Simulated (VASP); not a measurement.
**Geometry relaxation of Ga4PN3 (part 5 of 5)**

Ga4PN3 (Cm, 8 atoms in the cell); Kohn-Sham DFT of a periodic cell, LDA, VASP PAW LDA potentials, recommended, no spin polarisation (VASP 6.6.1); cutoff 300 eV, 4×4×3 k-mesh, Gaussian smearing of 0.02 eV. 

Geometry of the input (Å; fractional positions):
```
-2.3716  2.3716  0.0000
-2.3716  -4.7432  2.3716
2.3716  2.3716  4.7432
Ga 0.0000  0.0000  0.0000
Ga 0.7500  0.5000  0.2500
Ga 0.5000  -0.0000  0.5000
Ga 0.2500  0.5000  0.7500
N  0.5625  0.1250  0.1875
N  0.3125  0.6250  0.4375
N  0.0625  0.1250  0.6875
P  0.8125  0.6250  0.9375
```

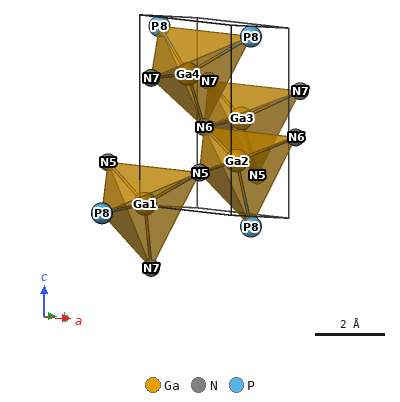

The geometry at step 18, counting from 0 (polyhedral view of the cell of the calculation, seen at an oblique angle; polyhedra are completed across the faces of the cell; atoms are numbered from 1 in the order of the input).

Trajectory as extended XYZ, continued:
```
8
Lattice="-2.2980 2.2980 0.0000 -2.3170 -4.6149 2.2894 2.3200 2.3200 4.6068" Properties=species:S:1:pos:R:3:forces:R:3 step=6 energy=-51.16736
Ga   -0.1442   -0.1442    0.1365   -0.0734  -0.0734   0.0547
Ga   -2.1911    0.1069    2.4341   -0.1568  -0.1568  -0.0893
Ga   -2.2726   -2.2726    4.5665    0.0677   0.0677  -0.2285
Ga    0.0065    0.0065    4.3372    0.1389   0.1389   0.0440
N    -1.1413    1.1567    1.2349   -0.0421  -0.0421   0.1134
N    -1.1673   -1.1673    3.4349    0.1645   0.1645   0.0920
N     1.1720    1.1720    3.3589    0.0309   0.0309   0.0750
P    -1.1400    1.1580    5.7854   -0.1297  -0.1297  -0.0613
8
Lattice="-2.3016 2.3016 0.0000 -2.3158 -4.6173 2.2946 2.3171 2.3171 4.6072" Properties=species:S:1:pos:R:3:forces:R:3 step=7 energy=-51.17831
Ga   -0.1498   -0.1498    0.1411   -0.0221  -0.0221   0.0783
Ga   -2.2011    0.1004    2.4343   -0.0783  -0.0783   0.0030
Ga   -2.2691   -2.2691    4.5596    0.0149   0.0149  -0.0272
Ga    0.0106    0.0106    4.3403    0.1282   0.1282   0.0123
N    -1.1454    1.1562    1.2461   -0.0515  -0.0515  -0.0450
N    -1.1628   -1.1628    3.4416    0.1196   0.1196  -0.0185
N     1.1721    1.1721    3.3571    0.0253   0.0253   0.0357
P    -1.1507    1.1509    5.7880   -0.1361  -0.1361  -0.0386
8
Lattice="-2.3043 2.3043 0.0000 -2.3149 -4.6191 2.2984 2.3149 2.3149 4.6075" Properties=species:S:1:pos:R:3:forces:R:3 step=8 energy=-51.18071
Ga   -0.1540   -0.1540    0.1444    0.0159   0.0159   0.0958
Ga   -2.2086    0.0957    2.4344   -0.0187  -0.0187   0.0718
Ga   -2.2666   -2.2666    4.5545   -0.0251  -0.0251   0.1201
Ga    0.0136    0.0136    4.3425    0.1199   0.1199  -0.0093
N    -1.1484    1.1558    1.2545   -0.0585  -0.0585  -0.1602
N    -1.1595   -1.1595    3.4466    0.0857   0.0857  -0.1017
N     1.1721    1.1721    3.3557    0.0214   0.0214   0.0075
P    -1.1586    1.1456    5.7899   -0.1406  -0.1406  -0.0240
8
Lattice="-2.2994 2.2994 0.0000 -2.3213 -4.6207 2.2965 2.3172 2.3172 4.6026" Properties=species:S:1:pos:R:3:forces:R:3 step=9 energy=-51.18555
Ga   -0.1570   -0.1570    0.1518    0.0119   0.0119   0.0310
Ga   -2.2130    0.0864    2.4340   -0.0223  -0.0223  -0.0587
Ga   -2.2671   -2.2671    4.5481   -0.0062  -0.0062   0.0516
Ga    0.0235    0.0235    4.3379    0.0043   0.0043  -0.0687
N    -1.1500    1.1494    1.2521   -0.0230  -0.0230  -0.0718
N    -1.1528   -1.1528    3.4404   -0.0046  -0.0046   0.0238
N     1.1756    1.1756    3.3508    0.0413   0.0413  -0.0061
P    -1.1673    1.1321    5.7822   -0.0015  -0.0015   0.0989
8
Lattice="-2.2995 2.2995 0.0000 -2.3211 -4.6206 2.2965 2.3171 2.3171 4.6027" Properties=species:S:1:pos:R:3:forces:R:3 step=10 energy=-51.18556
Ga   -0.1569   -0.1569    0.1516    0.0118   0.0118   0.0334
Ga   -2.2129    0.0866    2.4340   -0.0229  -0.0229  -0.0549
Ga   -2.2671   -2.2671    4.5483   -0.0065  -0.0065   0.0531
Ga    0.0232    0.0232    4.3380    0.0086   0.0086  -0.0672
N    -1.1500    1.1496    1.2522   -0.0240  -0.0240  -0.0744
N    -1.1530   -1.1530    3.4406   -0.0021  -0.0021   0.0203
N     1.1755    1.1755    3.3510    0.0406   0.0406  -0.0055
P    -1.1670    1.1325    5.7824   -0.0056  -0.0056   0.0953
8
Lattice="-2.3020 2.3020 0.0000 -2.3196 -4.6216 2.3004 2.3135 2.3135 4.6000" Properties=species:S:1:pos:R:3:forces:R:3 step=11 energy=-51.18621
Ga   -0.1570   -0.1570    0.1550    0.0054   0.0054   0.0131
Ga   -2.2174    0.0846    2.4329    0.0179   0.0179   0.0066
Ga   -2.2684   -2.2684    4.5530    0.0133   0.0133  -0.0033
Ga    0.0233    0.0233    4.3346   -0.0033  -0.0033   0.0650
N    -1.1539    1.1481    1.2483   -0.0064  -0.0064   0.0124
N    -1.1527   -1.1527    3.4422   -0.0356  -0.0356  -0.0066
N     1.1756    1.1756    3.3490    0.0113   0.0113  -0.0114
P    -1.1741    1.1279    5.7866   -0.0024  -0.0024  -0.0758
8
Lattice="-2.3013 2.3013 0.0000 -2.3200 -4.6213 2.2993 2.3146 2.3146 4.6008" Properties=species:S:1:pos:R:3:forces:R:3 step=12 energy=-51.18636
Ga   -0.1570   -0.1570    0.1540    0.0073   0.0073   0.0190
Ga   -2.2160    0.0852    2.4332    0.0057   0.0057  -0.0119
Ga   -2.2680   -2.2680    4.5516    0.0074   0.0074   0.0135
Ga    0.0233    0.0233    4.3356    0.0002   0.0002   0.0259
N    -1.1527    1.1485    1.2494   -0.0116  -0.0116  -0.0134
N    -1.1528   -1.1528    3.4417   -0.0255  -0.0255   0.0015
N     1.1756    1.1756    3.3496    0.0200   0.0200  -0.0095
P    -1.1720    1.1293    5.7853   -0.0034  -0.0034  -0.0250
8
Lattice="-2.3014 2.3014 0.0000 -2.3199 -4.6213 2.2989 2.3144 2.3144 4.5998" Properties=species:S:1:pos:R:3:forces:R:3 step=13 energy=-51.18645
Ga   -0.1566   -0.1566    0.1552    0.0049   0.0049  -0.0006
Ga   -2.2161    0.0853    2.4320   -0.0045  -0.0045   0.0070
Ga   -2.2677   -2.2677    4.5516   -0.0017  -0.0017   0.0036
Ga    0.0235    0.0235    4.3356   -0.0040  -0.0040  -0.0158
N    -1.1536    1.1478    1.2482    0.0071   0.0071   0.0086
N    -1.1538   -1.1538    3.4411    0.0008   0.0008  -0.0087
N     1.1767    1.1767    3.3484   -0.0034  -0.0034   0.0102
P    -1.1726    1.1288    5.7834    0.0008   0.0008  -0.0043
8
Lattice="-2.3014 2.3014 0.0000 -2.3200 -4.6213 2.2990 2.3145 2.3145 4.6000" Properties=species:S:1:pos:R:3:forces:R:3 step=14 energy=-51.18645
Ga   -0.1567   -0.1567    0.1550    0.0056   0.0056   0.0038
Ga   -2.2161    0.0853    2.4322   -0.0028  -0.0028   0.0024
Ga   -2.2677   -2.2677    4.5516   -0.0002  -0.0002   0.0061
Ga    0.0234    0.0234    4.3356   -0.0029  -0.0029  -0.0080
N    -1.1534    1.1479    1.2484    0.0037   0.0037   0.0045
N    -1.1536   -1.1536    3.4412   -0.0038  -0.0038  -0.0072
N     1.1765    1.1765    3.3486    0.0004   0.0004   0.0065
P    -1.1725    1.1289    5.7837   -0.0001  -0.0001  -0.0081
8
Lattice="-2.3016 2.3016 0.0000 -2.3194 -4.6210 2.2993 2.3139 2.3139 4.5996" Properties=species:S:1:pos:R:3:forces:R:3 step=15 energy=-51.18648
Ga   -0.1564   -0.1564    0.1553    0.0037   0.0037   0.0026
Ga   -2.2163    0.0854    2.4322   -0.0014  -0.0014   0.0020
Ga   -2.2676   -2.2676    4.5520    0.0007   0.0007   0.0051
Ga    0.0231    0.0231    4.3352   -0.0019  -0.0019  -0.0053
N    -1.1535    1.1481    1.2484    0.0029   0.0029   0.0060
N    -1.1539   -1.1539    3.4410   -0.0032  -0.0032  -0.0060
N     1.1763    1.1763    3.3486    0.0001   0.0001   0.0044
P    -1.1729    1.1287    5.7832   -0.0009  -0.0009  -0.0086
8
Lattice="-2.3019 2.3019 0.0000 -2.3188 -4.6207 2.2995 2.3133 2.3133 4.5993" Properties=species:S:1:pos:R:3:forces:R:3 step=16 energy=-51.18648
Ga   -0.1561   -0.1561    0.1556    0.0027   0.0027   0.0026
Ga   -2.2165    0.0854    2.4323   -0.0004  -0.0004   0.0002
Ga   -2.2674   -2.2674    4.5525    0.0016   0.0016   0.0052
Ga    0.0228    0.0228    4.3349   -0.0009  -0.0009  -0.0029
N    -1.1536    1.1483    1.2485    0.0021   0.0021   0.0073
N    -1.1541   -1.1541    3.4407   -0.0027  -0.0027  -0.0052
N     1.1761    1.1761    3.3487   -0.0004  -0.0004   0.0022
P    -1.1734    1.1285    5.7826   -0.0019  -0.0019  -0.0093
8
Lattice="-2.3020 2.3020 0.0000 -2.3189 -4.6209 2.2996 2.3134 2.3134 4.5996" Properties=species:S:1:pos:R:3:forces:R:3 step=17 energy=-51.18649
Ga   -0.1559   -0.1559    0.1558    0.0020   0.0020   0.0015
Ga   -2.2166    0.0854    2.4325   -0.0022  -0.0022  -0.0045
Ga   -2.2674   -2.2674    4.5530    0.0017   0.0017   0.0037
Ga    0.0228    0.0228    4.3349   -0.0022  -0.0022  -0.0053
N    -1.1536    1.1484    1.2488    0.0017   0.0017   0.0074
N    -1.1544   -1.1544    3.4406   -0.0007  -0.0007  -0.0013
N     1.1762    1.1762    3.3490    0.0001   0.0001   0.0029
P    -1.1735    1.1285    5.7825   -0.0005  -0.0005  -0.0045
8
Lattice="-2.3021 2.3021 0.0000 -2.3190 -4.6210 2.2997 2.3135 2.3135 4.5997" Properties=species:S:1:pos:R:3:forces:R:3 step=18 energy=-51.18650
Ga   -0.1558   -0.1558    0.1559    0.0015   0.0015   0.0008
Ga   -2.2167    0.0853    2.4325   -0.0029  -0.0029  -0.0069
Ga   -2.2674   -2.2674    4.5533    0.0018   0.0018   0.0027
Ga    0.0227    0.0227    4.3349   -0.0027  -0.0027  -0.0061
N    -1.1536    1.1485    1.2489    0.0015   0.0015   0.0076
N    -1.1545   -1.1545    3.4405    0.0001   0.0001   0.0005
N     1.1763    1.1763    3.3492    0.0005   0.0005   0.0034
P    -1.1735    1.1286    5.7824    0.0002   0.0002  -0.0021
8
Lattice="-2.3022 2.3022 0.0000 -2.3191 -4.6212 2.2998 2.3136 2.3136 4.6000" Properties=species:S:1:pos:R:3:forces:R:3 step=19 energy=-51.18650
Ga   -0.1556   -0.1556    0.1562    0.0008   0.0008  -0.0002
Ga   -2.2169    0.0853    2.4327   -0.0047  -0.0047  -0.0117
Ga   -2.2675   -2.2675    4.5538    0.0020   0.0020   0.0013
Ga    0.0227    0.0227    4.3349   -0.0041  -0.0041  -0.0086
N    -1.1535    1.1487    1.2492    0.0010   0.0010   0.0075
N    -1.1547   -1.1547    3.4404    0.0024   0.0024   0.0047
N     1.1765    1.1765    3.3496    0.0009   0.0009   0.0038
P    -1.1736    1.1286    5.7823    0.0018   0.0018   0.0031
8
Lattice="-2.3021 2.3021 0.0000 -2.3190 -4.6212 2.2997 2.3136 2.3136 4.5999" Properties=species:S:1:pos:R:3:forces:R:3 step=20 energy=-51.18650
Ga   -0.1556   -0.1556    0.1561    0.0014   0.0014   0.0006
Ga   -2.2168    0.0853    2.4326   -0.0043  -0.0043  -0.0100
Ga   -2.2675   -2.2675    4.5536    0.0021   0.0021   0.0025
Ga    0.0227    0.0227    4.3349   -0.0040  -0.0040  -0.0086
N    -1.1535    1.1486    1.2491    0.0011   0.0011   0.0074
N    -1.1547   -1.1547    3.4405    0.0017   0.0017   0.0033
N     1.1764    1.1764    3.3495    0.0008   0.0008   0.0035
P    -1.1736    1.1286    5.7823    0.0013   0.0013   0.0013
8
Lattice="-2.3022 2.3022 0.0000 -2.3190 -4.6212 2.2997 2.3136 2.3136 4.5999" Properties=species:S:1:pos:R:3:forces:R:3 step=21 energy=-51.18650
Ga   -0.1556   -0.1556    0.1561    0.0008   0.0008  -0.0001
Ga   -2.2169    0.0853    2.4327   -0.0042  -0.0042  -0.0107
Ga   -2.2675   -2.2675    4.5537    0.0019   0.0019   0.0013
Ga    0.0227    0.0227    4.3349   -0.0038  -0.0038  -0.0079
N    -1.1535    1.1486    1.2492    0.0011   0.0011   0.0075
N    -1.1547   -1.1547    3.4404    0.0019   0.0019   0.0039
N     1.1764    1.1764    3.3495    0.0009   0.0009   0.0038
P    -1.1736    1.1286    5.7823    0.0015   0.0015   0.0022
8
Lattice="-2.3021 2.3021 0.0000 -2.3190 -4.6211 2.2996 2.3137 2.3137 4.6000" Properties=species:S:1:pos:R:3:forces:R:3 step=22 energy=-51.18651
Ga   -0.1554   -0.1554    0.1563   -0.0004  -0.0004  -0.0004
Ga   -2.2169    0.0851    2.4324   -0.0042  -0.0042  -0.0102
Ga   -2.2673   -2.2673    4.5540    0.0016   0.0016  -0.0003
Ga    0.0226    0.0226    4.3345   -0.0030  -0.0030  -0.0068
N    -1.1533    1.1487    1.2495    0.0014   0.0014   0.0052
N    -1.1548   -1.1548    3.4402    0.0017   0.0017   0.0043
N     1.1765    1.1765    3.3498    0.0019   0.0019   0.0038
P    -1.1735    1.1286    5.7819    0.0010   0.0010   0.0042
8
Lattice="-2.3020 2.3020 0.0000 -2.3190 -4.6210 2.2996 2.3137 2.3137 4.6000" Properties=species:S:1:pos:R:3:forces:R:3 step=23 energy=-51.18651
Ga   -0.1552   -0.1552    0.1564   -0.0012  -0.0012  -0.0007
Ga   -2.2170    0.0850    2.4323   -0.0042  -0.0042  -0.0100
Ga   -2.2672   -2.2672    4.5541    0.0016   0.0016  -0.0011
Ga    0.0226    0.0226    4.3343   -0.0026  -0.0026  -0.0062
N    -1.1532    1.1488    1.2497    0.0016   0.0016   0.0041
N    -1.1549   -1.1549    3.4400    0.0014   0.0014   0.0046
N     1.1766    1.1766    3.3500    0.0026   0.0026   0.0039
P    -1.1734    1.1286    5.7816    0.0007   0.0007   0.0054
8
Lattice="-2.3019 2.3019 0.0000 -2.3190 -4.6209 2.2994 2.3137 2.3137 4.6000" Properties=species:S:1:pos:R:3:forces:R:3 step=24 energy=-51.18652
Ga   -0.1550   -0.1550    0.1567   -0.0019  -0.0019  -0.0003
Ga   -2.2171    0.0848    2.4320   -0.0050  -0.0050  -0.0105
Ga   -2.2670   -2.2670    4.5544    0.0016   0.0016  -0.0018
Ga    0.0224    0.0224    4.3338   -0.0024  -0.0024  -0.0060
N    -1.1530    1.1489    1.2502    0.0020   0.0020   0.0008
N    -1.1550   -1.1550    3.4397    0.0016   0.0016   0.0058
N     1.1768    1.1768    3.3503    0.0038   0.0038   0.0036
P    -1.1733    1.1286    5.7811    0.0002   0.0002   0.0084
8
Lattice="-2.3016 2.3016 0.0000 -2.3190 -4.6206 2.2991 2.3138 2.3138 4.6001" Properties=species:S:1:pos:R:3:forces:R:3 step=25 energy=-51.18652
Ga   -0.1544   -0.1544    0.1572   -0.0044  -0.0044  -0.0004
Ga   -2.2172    0.0844    2.4313   -0.0057  -0.0057  -0.0103
Ga   -2.2666   -2.2666    4.5550    0.0014   0.0014  -0.0047
Ga    0.0222    0.0222    4.3328   -0.0010  -0.0010  -0.0041
N    -1.1526    1.1491    1.2510    0.0027   0.0027  -0.0052
N    -1.1553   -1.1553    3.4391    0.0014   0.0014   0.0076
N     1.1771    1.1771    3.3509    0.0063   0.0063   0.0034
P    -1.1731    1.1286    5.7800   -0.0009  -0.0009   0.0138
8
Lattice="-2.3018 2.3018 0.0000 -2.3190 -4.6208 2.2993 2.3138 2.3138 4.6001" Properties=species:S:1:pos:R:3:forces:R:3 step=26 energy=-51.18652
Ga   -0.1548   -0.1548    0.1568   -0.0024  -0.0024  -0.0002
Ga   -2.2171    0.0847    2.4318   -0.0052  -0.0052  -0.0106
Ga   -2.2669   -2.2669    4.5545    0.0017   0.0017  -0.0023
Ga    0.0224    0.0224    4.3336   -0.0022  -0.0022  -0.0059
N    -1.1529    1.1489    1.2504    0.0022   0.0022  -0.0003
N    -1.1551   -1.1551    3.4396    0.0014   0.0014   0.0061
N     1.1768    1.1768    3.3504    0.0044   0.0044   0.0037
P    -1.1732    1.1286    5.7808    0.0000   0.0000   0.0094
8
Lattice="-2.3018 2.3018 0.0000 -2.3189 -4.6208 2.2995 2.3136 2.3136 4.6000" Properties=species:S:1:pos:R:3:forces:R:3 step=27 energy=-51.18653
Ga   -0.1548   -0.1548    0.1569   -0.0017  -0.0017   0.0010
Ga   -2.2174    0.0845    2.4315    0.0001   0.0001  -0.0025
Ga   -2.2668   -2.2668    4.5548    0.0013   0.0013  -0.0010
Ga    0.0221    0.0221    4.3332    0.0018   0.0018   0.0019
N    -1.1528    1.1490    1.2506    0.0005   0.0005  -0.0008
N    -1.1552   -1.1552    3.4397   -0.0002  -0.0002  -0.0001
N     1.1769    1.1769    3.3507    0.0019   0.0019   0.0015
P    -1.1734    1.1284    5.7810   -0.0036  -0.0036  -0.0001
8
Lattice="-2.3018 2.3018 0.0000 -2.3189 -4.6208 2.2995 2.3136 2.3136 4.6000" Properties=species:S:1:pos:R:3:forces:R:3 step=28 energy=-51.18653
Ga   -0.1548   -0.1548    0.1569   -0.0016  -0.0016   0.0012
Ga   -2.2174    0.0845    2.4315    0.0000   0.0000  -0.0026
Ga   -2.2668   -2.2668    4.5548    0.0014   0.0014  -0.0007
Ga    0.0221    0.0221    4.3332    0.0018   0.0018   0.0019
N    -1.1528    1.1490    1.2506    0.0005   0.0005  -0.0009
N    -1.1552   -1.1552    3.4397   -0.0002  -0.0002  -0.0003
N     1.1769    1.1769    3.3507    0.0019   0.0019   0.0016
P    -1.1734    1.1284    5.7810   -0.0037  -0.0037  -0.0002
8
Lattice="-2.3018 2.3018 0.0000 -2.3191 -4.6209 2.2995 2.3137 2.3137 4.6001" Properties=species:S:1:pos:R:3:forces:R:3 step=29 energy=-51.18653
Ga   -0.1548   -0.1548    0.1570   -0.0007  -0.0007   0.0010
Ga   -2.2175    0.0843    2.4313    0.0000   0.0000  -0.0011
Ga   -2.2669   -2.2669    4.5549    0.0007   0.0007  -0.0002
Ga    0.0222    0.0222    4.3333    0.0007   0.0007   0.0004
N    -1.1527    1.1491    1.2506    0.0002   0.0002   0.0003
N    -1.1552   -1.1552    3.4398    0.0010   0.0010  -0.0012
N     1.1771    1.1771    3.3509    0.0004   0.0004   0.0010
P    -1.1735    1.1283    5.7811   -0.0024  -0.0024  -0.0002
```

Key numbers:

- outcome: converged
- space group (tolerance 0.01 Å): Cm (8)
- electrons treated: 72
- free energy: −51.1865 eV
- Fermi energy: 7.425 eV
- gap on the k-point mesh: none (metallic)
- pressure: −0.01 GPa
- final volume: 97.98 Å³
- largest force (length of the vector) at the end: 0.003 eV/Å
- final cell: a = 3.255 Å, b = 5.659 Å, c = 5.645 Å, α = 99.88°, β = 90.00°, γ = 106.72°
- wall time: 5.7 min (CPU time 11 min)
- peak memory: 0.16 GiB

Remarks:

The k-point mesh may be coarse for a cell of this size, so the results may not be converged. The volume changed by more than 5 % on the plane waves of the start, so the result carries a basis error; a second relaxation from the end is advised.

Hardware used: 2 MPI ranks of Intel Xeon Platinum 8259CL (Skylake/Cascade Lake). The host was shared with other jobs.

Follow-up:

There is a fault in the input of the VASP run above. ENCUT = 300 eV lies below the default cutoff (ENMAX) of the N potential. An incomplete basis shows most in the stress, where it acts as a false pressure (Pulay stress), and so also in a relaxed cell. The usual choice for stresses is about 1.3 times the largest ENMAX.

So the calculation was run again with this line in the INCAR, and nothing else changed:

```
ENCUT = 520
```

|  | first run | second run |
| --- | --- | --- |
| relaxed volume per atom (Å³) | 12.25 | 12.99 |
| relaxed length of the first cell vector (Å) | 3.255 | 3.320 |
| relaxed length of the second cell vector (Å) | 5.659 | 5.765 |
| relaxed length of the third cell vector (Å) | 5.645 | 5.764 |

With the change the relaxed volume per atom grows by 0.74 Å³ (6.0 %). As far as this setting goes, the second run's values are the better ones. The other settings and the input cell are as before, and weren't tested.

Both runs used VASP 6.6.1, the later one in a build with local bug fixes that don't change this comparison. The second took 9.7 min on one core of an Intel Xeon 6975P-C, on a shared host.

The calculation was started with:

```sh
cat potpaw_LDA.64/Ga_d/POTCAR potpaw_LDA.64/N/POTCAR potpaw_LDA.64/P/POTCAR > POTCAR
mpirun -np 2 vasp_std > vasp.out
```
